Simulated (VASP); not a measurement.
## Run report: AlGaSb$_{2}$, potential calculation (part 2 of 2)

Continued. System: AlGaSb$_{2}$ (interface cell, 16 atoms in the cell). Method: Kohn-Sham DFT of a periodic cell, LDA, VASP PAW LDA potentials, recommended, no spin polarisation (VASP 6.6.1); cutoff 220 eV, 3×2×1 k-mesh, Gaussian smearing of 0.05 eV. 

Geometry of the input (Å; fractional positions):
```
4.3566  0.0000  0.0000
0.0000  6.1611  0.0000
0.0000  0.0000  16.6724
Al 0.0000  0.9965  0.0004
Al 0.5000  0.4970  0.1262
Al 0.0000  0.9972  0.2524
Al 0.5000  0.4969  0.3785
Sb 0.0000  0.2529  0.1264
Sb 0.5000  0.7521  0.0002
Sb 0.0000  0.2516  0.3788
Sb 0.5000  0.7527  0.2522
Sb 0.0000  0.2538  0.6278
Sb 0.5000  0.7547  0.5041
Sb 0.0000  0.2551  0.8755
Sb 0.5000  0.7540  0.7521
Ga 0.0000  0.9967  0.5040
Ga 0.5000  0.4963  0.6281
Ga 0.0000  0.9961  0.7519
Ga 0.5000  0.4964  0.8756
```

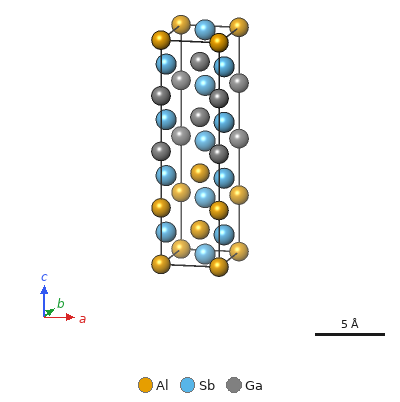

Figure 1. The structure as given in the input (spheres-only view of the cell of the calculation, seen slightly off an axis). An atom can appear more than once, as a periodic image.

### Parts of OUTCAR, continued
```
 k-point     1 :       0.0000    0.0000    0.0000
  band No.  band energies     occupation
      1     -10.3688      2.00000
      2     -10.3603      2.00000
      3     -10.3564      2.00000
      4     -10.3442      2.00000
      5     -10.3312      2.00000
      6     -10.3300      2.00000
      7     -10.3192      2.00000
      8     -10.3176      2.00000
      9     -10.3113      2.00000
     10     -10.3050      2.00000
     11     -10.3042      2.00000
     12     -10.3018      2.00000
     13     -10.2991      2.00000
     14     -10.2943      2.00000
     15     -10.2890      2.00000
     16     -10.2813      2.00000
     17     -10.2725      2.00000
     18     -10.2709      2.00000
     19     -10.2611      2.00000
     20     -10.2553      2.00000
     21      -6.4239      2.00000
     22      -5.9310      2.00000
     23      -5.8453      2.00000
     24      -4.8056      2.00000
     25      -4.7860      2.00000
     26      -4.1065      2.00000
     27      -4.0554      2.00000
     28      -4.0397      2.00000
     29      -1.7994      2.00000
     30      -1.3241      2.00000
     31      -0.8418      2.00000
     32      -0.1696      2.00000
     33      -0.0332      2.00000
     34       1.4456      2.00000
     35       1.4467      2.00000
     36       1.7642      2.00000
     37       1.7735      2.00000
     38       2.2612      2.00000
     39       2.3093      2.00000
     40       2.3454      2.00000
     41       2.7517      2.00000
     42       2.7538      2.00000
     43       2.8419      2.00000
     44       3.6405      2.00000
     45       3.6552      2.00000
     46       3.7511      2.00000
     47       3.7522      2.00000
     48       4.5514      2.00000
     49       4.6232      2.00000
     50       4.8690      2.00000
     51       4.8941      2.00000
     52       5.2225      2.00000
     53       5.6219      0.00000
     54       5.8088      0.00000
     55       6.1526      0.00000
     56       6.2229      0.00000
     57       6.4730      0.00000
     58       6.6802      0.00000
     59       6.8933      0.00000
     60       7.0814      0.00000
     61       7.1849      0.00000
     62       7.6817      0.00000
     63       7.9252      0.00000
     64       8.0284      0.00000

 k-point     2 :       0.3333    0.0000    0.0000
  band No.  band energies     occupation
      1     -10.3676      2.00000
      2     -10.3642      2.00000
      3     -10.3555      2.00000
      4     -10.3476      2.00000
      5     -10.3369      2.00000
      6     -10.3267      2.00000
      7     -10.3192      2.00000
      8     -10.3129      2.00000
      9     -10.3108      2.00000
     10     -10.3089      2.00000
     11     -10.3070      2.00000
     12     -10.3008      2.00000
     13     -10.2976      2.00000
     14     -10.2969      2.00000
     15     -10.2945      2.00000
     16     -10.2838      2.00000
     17     -10.2815      2.00000
     18     -10.2734      2.00000
     19     -10.2679      2.00000
     20     -10.2630      2.00000
     21      -5.7230      2.00000
     22      -5.2575      2.00000
     23      -5.1993      2.00000
     24      -4.3351      2.00000
     25      -4.2793      2.00000
     26      -4.2642      2.00000
     27      -4.0715      2.00000
     28      -4.0552      2.00000
     29      -1.5405      2.00000
     30      -1.4749      2.00000
     31      -0.9877      2.00000
     32      -0.5514      2.00000
     33      -0.5340      2.00000
     34       0.5569      2.00000
     35       0.7292      2.00000
     36       1.2032      2.00000
     37       1.2620      2.00000
     38       1.5754      2.00000
     39       1.5809      2.00000
     40       2.1004      2.00000
     41       2.1047      2.00000
     42       2.2476      2.00000
     43       2.2498      2.00000
     44       2.4736      2.00000
     45       2.4748      2.00000
     46       2.8406      2.00000
     47       2.9344      2.00000
     48       2.9406      2.00000
     49       3.1474      2.00000
     50       3.1526      2.00000
     51       3.4673      2.00000
     52       4.7384      2.00000
     53       6.2369      0.00000
     54       6.2659      0.00000
     55       6.3861      0.00000
     56       6.3929      0.00000
     57       6.7376      0.00000
     58       6.7879      0.00000
     59       7.0412      0.00000
     60       7.4525      0.00000
     61       7.5955      0.00000
     62       7.7835      0.00000
     63       8.3276      0.00000
     64       8.3416      0.00000

 k-point     3 :       0.0000    0.5000    0.0000
  band No.  band energies     occupation
      1     -10.3665      2.00000
      2     -10.3570      2.00000
      3     -10.3545      2.00000
      4     -10.3451      2.00000
      5     -10.3381      2.00000
      6     -10.3322      2.00000
      7     -10.3306      2.00000
      8     -10.3259      2.00000
      9     -10.3156      2.00000
     10     -10.3140      2.00000
     11     -10.3124      2.00000
     12     -10.3072      2.00000
     13     -10.3021      2.00000
     14     -10.2948      2.00000
     15     -10.2906      2.00000
     16     -10.2830      2.00000
     17     -10.2765      2.00000
     18     -10.2716      2.00000
     19     -10.2697      2.00000
     20     -10.2647      2.00000
     21      -5.6231      2.00000
     22      -5.6164      2.00000
     23      -5.2246      2.00000
     24      -5.2223      2.00000
     25      -5.1421      2.00000
     26      -5.1372      2.00000
     27      -4.6726      2.00000
     28      -4.6690      2.00000
     29      -1.1205      2.00000
     30      -1.1190      2.00000
     31       0.0946      2.00000
     32       0.0956      2.00000
     33       0.2189      2.00000
     34       0.2203      2.00000
     35       1.2500      2.00000
     36       1.2513      2.00000
     37       3.1884      2.00000
     38       3.1911      2.00000
     39       3.2028      2.00000
     40       3.2039      2.00000
     41       3.2115      2.00000
     42       3.2174      2.00000
     43       3.4811      2.00000
     44       3.4839      2.00000
     45       3.4978      2.00000
     46       3.5014      2.00000
     47       3.6974      2.00000
     48       3.6979      2.00000
     49       3.7841      2.00000
     50       3.7848      2.00000
     51       3.8310      2.00000
     52       3.8345      2.00000
     53       5.5505      0.00000
     54       5.5514      0.00000
     55       6.3636      0.00000
     56       6.3678      0.00000
     57       6.7714      0.00000
     58       6.7728      0.00000
     59       6.8164      0.00000
     60       6.8224      0.00000
     61       7.8461      0.00000
     62       7.8493      0.00000
     63       8.3244      0.00000
     64       8.3280      0.00000

 k-point     4 :       0.3333    0.5000    0.0000
  band No.  band energies     occupation
      1     -10.3627      2.00000
      2     -10.3571      2.00000
      3     -10.3524      2.00000
      4     -10.3462      2.00000
      5     -10.3366      2.00000
      6     -10.3309      2.00000
      7     -10.3201      2.00000
      8     -10.3146      2.00000
      9     -10.3069      2.00000
     10     -10.3056      2.00000
     11     -10.2997      2.00000
     12     -10.2968      2.00000
     13     -10.2951      2.00000
     14     -10.2925      2.00000
     15     -10.2852      2.00000
     16     -10.2813      2.00000
     17     -10.2714      2.00000
     18     -10.2681      2.00000
     19     -10.2663      2.00000
     20     -10.2631      2.00000
     21      -5.1153      2.00000
     22      -5.1091      2.00000
     23      -4.7201      2.00000
     24      -4.7186      2.00000
     25      -4.6815      2.00000
     26      -4.6767      2.00000
     27      -4.1885      2.00000
     28      -4.1859      2.00000
     29      -1.2128      2.00000
     30      -1.2095      2.00000
     31      -0.8793      2.00000
     32      -0.8729      2.00000
     33      -0.2831      2.00000
     34      -0.2817      2.00000
     35      -0.2397      2.00000
     36      -0.2304      2.00000
     37       1.5623      2.00000
     38       1.5666      2.00000
     39       1.8285      2.00000
     40       1.8293      2.00000
     41       1.8362      2.00000
     42       1.8397      2.00000
     43       2.6188      2.00000
     44       2.6196      2.00000
     45       3.4738      2.00000
     46       3.4751      2.00000
     47       3.5623      2.00000
     48       3.5635      2.00000
     49       3.5841      2.00000
     50       3.5858      2.00000
     51       4.0460      2.00000
     52       4.0461      2.00000
     53       6.5514      0.00000
     54       6.5549      0.00000
     55       7.1031      0.00000
     56       7.1055      0.00000
     57       7.1847      0.00000
     58       7.1879      0.00000
     59       7.8502      0.00000
     60       7.8516      0.00000
     61       8.4122      0.00000
     62       8.4123      0.00000
     63       8.4477      0.00000
     64       8.4489      0.00000

------------------------ aborting loop because EDIFF is reached ----------------------------------------

  FORCE on cell =-STRESS in cart. coord.  units (eV):
  Direction    XX          YY          ZZ          XY          YZ          ZX
  --------------------------------------------------------------------------------------
  -------------------------------------------------------------------------------------
  Total      -14.2334156    -18.4406872     -5.4625624      0.0000000     -0.0043844      0.0000000
  in kB      -50.9585415    -66.0214350    -19.5570915      0.0000000     -0.0156971      0.0000000
  external PRESSURE =     -45.5123560 kB  Pullay stress =       0.0000000 kB

 VOLUME and BASIS-vectors are now :
 -----------------------------------------------------------------------------
  energy-cutoff  :      220.00
  volume of cell :      447.51
      direct lattice vectors                 reciprocal lattice vectors
     4.356573593  0.000000000  0.000000000     0.229538186  0.000000000  0.000000000
     0.000000000  6.161125460  0.000000000     0.000000000  0.162308008  0.000000000
     0.000000000  0.000000000 16.672380679     0.000000000  0.000000000  0.059979437

 POSITION                                       TOTAL-FORCE (eV/Angst)
 -----------------------------------------------------------------------------------
      0.00000      6.13966      0.00637         0.000000     -0.001525      0.008048
      2.17829      3.06211      2.10411         0.000000      0.000923      0.011193
      0.00000      6.14415      4.20749         0.000000     -0.003264      0.011232
      2.17829      3.06130      6.31077         0.000000      0.001071      0.011612
      0.00000      1.55827      2.10700         0.000000     -0.011137      0.010776
      2.17829      4.63357      0.00365         0.000000     -0.009484     -0.001489
      0.00000      1.55007      6.31484         0.000000     -0.009325      0.018856
      2.17829      4.63778      4.20406         0.000000     -0.007734      0.014562
      0.00000      1.56357     10.46765         0.000000      0.002823     -0.009814
      2.17829      4.64979      8.40399         0.000000     -0.000647      0.000478
      0.00000      1.57199     14.59706         0.000000      0.001225     -0.021739
      2.17829      4.64519     12.53992         0.000000     -0.001082     -0.015996
      0.00000      6.14090      8.40280         0.000000      0.006069     -0.001113
      2.17829      3.05775     10.47197         0.000000      0.010185     -0.007962
      0.00000      6.13700     12.53547         0.000000      0.014504     -0.014484
      2.17829      3.05815     14.59903         0.000000      0.007399     -0.014158
 -----------------------------------------------------------------------------------
    total drift:                                0.000000     -0.001818     -0.001205

  FREE ENERGIE OF THE ION-ELECTRON SYSTEM (eV)
  ---------------------------------------------------
  free  energy   TOTEN  =       -70.0027402637 eV

  energy  without entropy=      -70.0027399887  energy(sigma->0) =      -70.00274013
```

### CONTCAR
```
AlGaSb2
   1.00000000000000
     4.3565735925000002    0.0000000000000000    0.0000000000000000
     0.0000000000000000    6.1611254600000001    0.0000000000000000
     0.0000000000000000    0.0000000000000000   16.6723806787999997
  Al              Sb              Ga
     4     8     4
Direct
     0.0000000000000000    0.9965158856671437    0.0003821506872725
     0.5000000000000000    0.4970042163853918    0.1262030993094001
     0.0000000000000000    0.9972442722877588    0.2523631067752277
     0.5000000000000000    0.4968741736009576    0.3785166004936116
     0.0000000000000000    0.2529203604322845    0.1263768814592368
     0.5000000000000000    0.7520654131237450    0.0002189381707751
     0.0000000000000000    0.2515893621981888    0.3787605515473516
     0.5000000000000000    0.7527486943000312    0.2521572682705155
     0.0000000000000000    0.2537798064889358    0.6278438976564189
     0.5000000000000000    0.7546975078106968    0.5040663012311910
     0.0000000000000000    0.2551467807162524    0.8755234428199614
     0.5000000000000000    0.7539522087143027    0.7521371169208848
     0.0000000000000000    0.9967179541020670    0.5039952372493204
     0.5000000000000000    0.4962970745587256    0.6281028732059397
     0.0000000000000000    0.9960845630328592    0.7518706994232147
     0.5000000000000000    0.4963617265806590    0.8756418199796840

  0.00000000E+00  0.00000000E+00  0.00000000E+00
  0.00000000E+00  0.00000000E+00  0.00000000E+00
  0.00000000E+00  0.00000000E+00  0.00000000E+00
  0.00000000E+00  0.00000000E+00  0.00000000E+00
  0.00000000E+00  0.00000000E+00  0.00000000E+00
  0.00000000E+00  0.00000000E+00  0.00000000E+00
  0.00000000E+00  0.00000000E+00  0.00000000E+00
  0.00000000E+00  0.00000000E+00  0.00000000E+00
  0.00000000E+00  0.00000000E+00  0.00000000E+00
  0.00000000E+00  0.00000000E+00  0.00000000E+00
  0.00000000E+00  0.00000000E+00  0.00000000E+00
  0.00000000E+00  0.00000000E+00  0.00000000E+00
  0.00000000E+00  0.00000000E+00  0.00000000E+00
  0.00000000E+00  0.00000000E+00  0.00000000E+00
  0.00000000E+00  0.00000000E+00  0.00000000E+00
  0.00000000E+00  0.00000000E+00  0.00000000E+00
```

### Key numbers

- outcome: converged
- electrons treated: 104
- free energy: −70.0027 eV
- gap on the k-point mesh: 0.33 eV
- largest force (length of the vector): 0.022 eV/Å
- hardware: 8 threads of Intel Xeon (Emerald Rapids), 128 GiB of memory available, shared host
- wall time: 6 s (CPU time 43 s)
- peak memory: 0.15 GiB

A second look at the settings:

There is a fault in the input of the VASP run above. ENCUT = 220 eV lies below the default cutoff (ENMAX) of the Ga_d potential. An incomplete basis shows most in the stress, where it acts as a false pressure (Pulay stress), and so also in a relaxed cell. The usual choice for stresses is about 1.3 times the largest ENMAX.

The run was repeated with this line in the INCAR, and nothing else changed:

```
ENCUT = 380
```

|  | first run | second run |
| --- | --- | --- |
| pressure (GPa) | -4.55 | 0.60 |
| gap on the k mesh (eV) | 0.33 | 0.33 |
| largest force on an atom (eV/Å) | 0.022 | 0.017 |

With the change the pressure rises by 5.15 GPa. As far as this setting goes, the second run's values are the better ones. The other settings and the input cell are as before, and weren't tested.

Both runs used VASP 6.6.1, the later one in a build with local bug fixes that don't change this comparison. The second took 68 s on one core of an Intel Xeon 6975P-C, on a shared host.

Launch command:

```sh
cat potpaw_LDA.64/Al/POTCAR potpaw_LDA.64/Sb/POTCAR potpaw_LDA.64/Ga_d/POTCAR > POTCAR
mpirun -np 8 vasp_std > vasp.out
```
